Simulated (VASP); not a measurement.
# Geometry relaxation, with input and output: Mo (part 2 of 2)

Continued. System: Mo (1 atom in the cell). Method: Kohn-Sham DFT of a periodic cell, PBE, VASP PAW PBE potentials, recommended, no spin polarisation (VASP 6.6.1); cutoff 230 eV, 18×18×18 k-mesh, methfessel-paxton of 0.1 eV. The structure was built on a prototype by a generator; it need not be a known phase.

Geometry of the input (Å; fractional positions):
```
-1.5650  1.5650  1.5650
1.5650  -1.5650  1.5650
1.5650  1.5650  -1.5650
Mo 0.0000  0.0000  0.0000
```

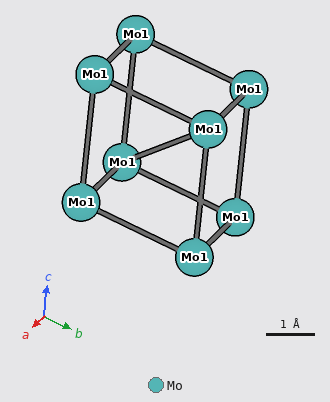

Fig. 1: The geometry at step 2, counting from 0 (ball-and-stick view of the cell of the calculation, seen slightly off an axis; atoms are numbered from 1 in the order of the input).

Parts of OUTCAR, continued:
```
  FORCE on cell =-STRESS in cart. coord.  units (eV):
  Direction    XX          YY          ZZ          XY          YZ          ZX
  --------------------------------------------------------------------------------------
  -------------------------------------------------------------------------------------
  Total       -0.9714425     -0.9714425     -0.9714425      0.0000000      0.0000000     -0.0000000
  in kB     -101.5137037   -101.5137037   -101.5137037      0.0000000      0.0000000     -0.0000000
  external PRESSURE =    -101.5137037 kB  Pullay stress =       0.0000000 kB

 VOLUME and BASIS-vectors are now :
 -----------------------------------------------------------------------------
  energy-cutoff  :      230.00
  volume of cell :       15.33
      direct lattice vectors                 reciprocal lattice vectors
    -1.565000000  1.565000000  1.565000000     0.000000000  0.319488818  0.319488818
     1.565000000 -1.565000000  1.565000000     0.319488818  0.000000000  0.319488818
     1.565000000  1.565000000 -1.565000000     0.319488818  0.319488818  0.000000000

 POSITION                                       TOTAL-FORCE (eV/Angst)
 -----------------------------------------------------------------------------------
      0.00000      0.00000      0.00000         0.000000      0.000000     -0.000000
 -----------------------------------------------------------------------------------
    total drift:                               -0.000000     -0.000000      0.000000

  FREE ENERGIE OF THE ION-ELECTRON SYSTEM (eV)
  ---------------------------------------------------
  free  energy   TOTEN  =       -10.8689070603 eV

  energy  without entropy=      -10.8693954280  energy(sigma->0) =      -10.86906985

--------------------------------------- Ionic step        2  -------------------------------------------

 number of electron      14.0000015 magnetization

------------------------ aborting loop because EDIFF is reached ----------------------------------------

  FORCE on cell =-STRESS in cart. coord.  units (eV):
  Direction    XX          YY          ZZ          XY          YZ          ZX
  --------------------------------------------------------------------------------------
  -------------------------------------------------------------------------------------
  Total        5.0611011      5.0611011      5.0611011      0.0000000      0.0000000      0.0000000
  in kB      610.7862890    610.7862890    610.7862890      0.0000000      0.0000000      0.0000000
  external PRESSURE =     610.7862890 kB  Pullay stress =       0.0000000 kB

 VOLUME and BASIS-vectors are now :
 -----------------------------------------------------------------------------
  energy-cutoff  :      230.00
  volume of cell :       13.28
      direct lattice vectors                 reciprocal lattice vectors
    -1.491656329  1.491656329  1.491656329     0.000000000  0.335197854  0.335197854
     1.491656329 -1.491656329  1.491656329     0.335197854  0.000000000  0.335197854
     1.491656329  1.491656329 -1.491656329     0.335197854  0.335197854  0.000000000

 POSITION                                       TOTAL-FORCE (eV/Angst)
 -----------------------------------------------------------------------------------
      0.00000      0.00000     -0.00000         0.000000      0.000000     -0.000000
 -----------------------------------------------------------------------------------
    total drift:                               -0.000000     -0.000000     -0.000000

  FREE ENERGIE OF THE ION-ELECTRON SYSTEM (eV)
  ---------------------------------------------------
  free  energy   TOTEN  =       -10.5734025791 eV

  energy  without entropy=      -10.5738272650  energy(sigma->0) =      -10.57354414

--------------------------------------- Ionic step        3  -------------------------------------------

 number of electron      13.9999972 magnetization

------------------------ aborting loop because EDIFF is reached ----------------------------------------

  FORCE on cell =-STRESS in cart. coord.  units (eV):
  Direction    XX          YY          ZZ          XY          YZ          ZX
  --------------------------------------------------------------------------------------
  -------------------------------------------------------------------------------------
  Total       -0.0540676     -0.0540676     -0.0540676     -0.0000000     -0.0000000      0.0000000
  in kB       -5.7737900     -5.7737900     -5.7737900     -0.0000000     -0.0000000      0.0000000
  external PRESSURE =      -5.7737900 kB  Pullay stress =       0.0000000 kB

 VOLUME and BASIS-vectors are now :
 -----------------------------------------------------------------------------
  energy-cutoff  :      230.00
  volume of cell :       15.00
      direct lattice vectors                 reciprocal lattice vectors
    -1.553729821  1.553729821  1.553729821     0.000000000  0.321806271  0.321806271
     1.553729821 -1.553729821  1.553729821     0.321806271  0.000000000  0.321806271
     1.553729821  1.553729821 -1.553729821     0.321806271  0.321806271  0.000000000

 POSITION                                       TOTAL-FORCE (eV/Angst)
 -----------------------------------------------------------------------------------
      0.00000      0.00000     -0.00000         0.000000      0.000000      0.000000
 -----------------------------------------------------------------------------------
    total drift:                               -0.000000     -0.000000     -0.000000

  FREE ENERGIE OF THE ION-ELECTRON SYSTEM (eV)
  ---------------------------------------------------
  free  energy   TOTEN  =       -10.8800236570 eV

  energy  without entropy=      -10.8806552655  energy(sigma->0) =      -10.88023419

--------------------------------------- Ionic step        4  -------------------------------------------

 number of electron      13.9999972 magnetization

 Free energy of the ion-electron system (eV)
  ---------------------------------------------------
  ext. energy  EPLUGINS =         0.00000000
  ---------------------------------------------------
  free energy    TOTEN  =       -10.88005838 eV

  energy without entropy =      -10.88069895  energy(sigma->0) =      -10.88027190

 E-fermi :  13.3282     XC(G=0): -13.6297

 val. band max:       13.3151556101   @ k =  -0.3889   0.4444   0.2778
 cond. band min:      13.3726736505   @ k =  -0.3333   0.3889   0.2778
 fundamental gap:      0.0575180404
 Fermi energy:        13.3281947766

 k-point     1 :       0.0000    0.0000    0.0000
  band No.  band energies     occupation
      1     -48.0060      2.00000
      2     -21.1774      2.00000
      3     -21.1774      2.00000
      4     -21.1774      2.00000
      5       5.9212      2.00000
      6      11.8359      2.00000
      7      11.8359      2.00000
      8      11.8359      2.00000
      9      15.0215     -0.00000
     10      15.0215     -0.00000
     11      28.1962      0.00000

 k-point     2 :       0.0556    0.0000    0.0000
  band No.  band energies     occupation
      1     -47.9968      2.00000
      2     -21.2286      2.00000
      3     -21.1931      2.00000
      4     -21.1772      2.00000
      5       6.0653      2.00000
      6      11.7530      2.00000
      7      11.8228      2.00000
      8      11.9717      2.00000
      9      14.8956     -0.00000
     10      15.0238     -0.00000
     11      28.3089      0.00000

 k-point     3 :       0.1111    0.0000    0.0000
  band No.  band energies     occupation
      1     -47.9701      2.00000
      2     -21.3602      2.00000
      3     -21.2372      2.00000
      4     -21.1762      2.00000
      5       6.4749      2.00000
      6      11.5234      2.00000
      7      11.7727      2.00000
      8      12.3757      2.00000
      9      14.6214     -0.00000
     10      15.0381     -0.00000
     11      28.5862      0.00000

 k-point     4 :       0.1667    0.0000    0.0000
  band No.  band energies     occupation
      1     -47.9289      2.00000
      2     -21.5762      2.00000
      3     -21.2931      2.00000
      4     -21.1790      2.00000
      5       7.0719      2.00000
      6      11.1953      2.00000
      7      11.6543      2.00000
      8      13.0438      2.00044
      9      14.4110     -0.00000
     10      15.0715     -0.00000
     11      28.8108      0.00000

 k-point     5 :       0.2222    0.0000    0.0000
  band No.  band energies     occupation
      1     -47.8779      2.00000
      2     -21.8431      2.00000
      3     -21.3757      2.00000
      4     -21.1705      2.00000
      5       7.6880      2.00000
      6      10.8246      2.00000
      7      11.5923      2.00000
      8      13.9120     -0.00000
      9      14.4007     -0.00000
     10      15.1508     -0.00000
     11      28.6172      0.00000

 [... the levels of 18 k-points are left out ...]

 k-point    24 :       0.3889    0.1111    0.0000
  band No.  band energies     occupation
      1     -47.6918      2.00000
      2     -22.6663      2.00000
      3     -21.7170      2.00000
      4     -21.2481      2.00000
      5       8.1465      2.00000
      6       9.8538      2.00000
      7      13.3729      0.32118
      8      14.9435     -0.00000
      9      16.1696      0.00000
     10      19.0109      0.00000
     11      25.5799      0.00000

 [... further k-points ...]

------------------------ aborting loop because EDIFF is reached ----------------------------------------

  FORCE on cell =-STRESS in cart. coord.  units (eV):
  Direction    XX          YY          ZZ          XY          YZ          ZX
  --------------------------------------------------------------------------------------
  -------------------------------------------------------------------------------------
  Total       -0.0005093     -0.0005093     -0.0005093     -0.0000000     -0.0000000      0.0000000
  in kB       -0.0544555     -0.0544555     -0.0544555     -0.0000000     -0.0000000      0.0000000
  external PRESSURE =      -0.0544555 kB  Pullay stress =       0.0000000 kB

 VOLUME and BASIS-vectors are now :
 -----------------------------------------------------------------------------
  energy-cutoff  :      230.00
  volume of cell :       14.98
      direct lattice vectors                 reciprocal lattice vectors
    -1.553073701  1.553073701  1.553073701     0.000000000  0.321942223  0.321942223
     1.553073701 -1.553073701  1.553073701     0.321942223  0.000000000  0.321942223
     1.553073701  1.553073701 -1.553073701     0.321942223  0.321942223  0.000000000

 POSITION                                       TOTAL-FORCE (eV/Angst)
 -----------------------------------------------------------------------------------
      0.00000      0.00000     -0.00000         0.000000     -0.000000      0.000000
 -----------------------------------------------------------------------------------
    total drift:                               -0.000000     -0.000000     -0.000000

  FREE ENERGIE OF THE ION-ELECTRON SYSTEM (eV)
  ---------------------------------------------------
  free  energy   TOTEN  =       -10.8800583754 eV

  energy  without entropy=      -10.8806989455  energy(sigma->0) =      -10.88027190

 reached required accuracy - stopping structural energy minimisation
```

CONTCAR:
```
Mo
   1.00000000000000
    -1.5530737012475653    1.5530737012475653    1.5530737012475653
     1.5530737012475653   -1.5530737012475653    1.5530737012475653
     1.5530737012475653    1.5530737012475653   -1.5530737012475653
  Mo
     1
Direct
     0.0000000000000000    0.0000000000000000    0.0000000000000000

  0.00000000E+00  0.00000000E+00  0.00000000E+00
```

Trajectory as extended XYZ (Å, eV, eV/Å), 4 frames, from step=0 to step=3:
```
1
Lattice="-1.5650 1.5650 1.5650 1.5650 -1.5650 1.5650 1.5650 1.5650 -1.5650" Properties=species:S:1:pos:R:3:forces:R:3 step=0 energy=-10.86891
Mo    0.0000    0.0000    0.0000    0.0000   0.0000   0.0000
1
Lattice="-1.4917 1.4917 1.4917 1.4917 -1.4917 1.4917 1.4917 1.4917 -1.4917" Properties=species:S:1:pos:R:3:forces:R:3 step=1 energy=-10.57340
Mo    0.0000    0.0000    0.0000    0.0000   0.0000   0.0000
1
Lattice="-1.5537 1.5537 1.5537 1.5537 -1.5537 1.5537 1.5537 1.5537 -1.5537" Properties=species:S:1:pos:R:3:forces:R:3 step=2 energy=-10.88002
Mo    0.0000    0.0000    0.0000    0.0000   0.0000   0.0000
1
Lattice="-1.5531 1.5531 1.5531 1.5531 -1.5531 1.5531 1.5531 1.5531 -1.5531" Properties=species:S:1:pos:R:3:forces:R:3 step=3 energy=-10.88006
Mo    0.0000    0.0000    0.0000    0.0000   0.0000   0.0000
```

Summary:

```json
{"quantity": "outcome", "value": "converged"}
{"quantity": "space group (tolerance 0.01 Å)", "value": "Im-3m (229)"}
{"quantity": "electrons treated", "value": "14"}
{"quantity": "free energy", "value": "−10.8801 eV"}
{"quantity": "Fermi energy", "value": "13.328 eV"}
{"quantity": "gap on the k-point mesh", "value": "none (metallic)"}
{"quantity": "pressure", "value": "−0.01 GPa"}
{"quantity": "final volume", "value": "14.98 Å³"}
{"quantity": "largest force (length of the vector) at the end", "value": "under 0.001 eV/Å"}
{"quantity": "final cell", "value": "a = 2.690 Å, b = 2.690 Å, c = 2.690 Å, α = 109.47°, β = 109.47°, γ = 109.47°"}
{"quantity": "wall time", "value": "7.7 s"}
{"quantity": "peak memory", "value": "0.12 GiB"}
```

Hardware: one MPI rank of Intel Xeon 6975P-C (Granite Rapids). The host was shared with other jobs.

Checking the settings:

There is a fault in the input of the VASP run above. ENCUT = 230 eV lies below the default cutoff (ENMAX) of the Mo_sv potential. An incomplete basis shows most in the stress, where it acts as a false pressure (Pulay stress), and so also in a relaxed cell. The usual choice for stresses is about 1.3 times the largest ENMAX.

The run was repeated with this line in the INCAR, all else as before:

```
ENCUT = 320
```

|  | first run | second run |
| --- | --- | --- |
| relaxed volume per atom (Å³) | 14.98 | 15.76 |
| relaxed length of the first cell vector (Å) | 2.690 | 2.736 |

With the change the relaxed volume per atom grows by 0.78 Å³ (5.2 %). As far as this setting goes, the second run's values are the better ones. The other settings and the input cell are as before, and weren't tested.

Both runs used VASP 6.6.1, the later one in a build with local bug fixes that don't change this comparison. The second took 9.8 s on one core of an Intel Xeon 6975P-C, on a shared host.

The calculation was started with:

```sh
cat potpaw_PBE.64/Mo_sv/POTCAR > POTCAR
mpirun -np 1 vasp_std > vasp.out
```
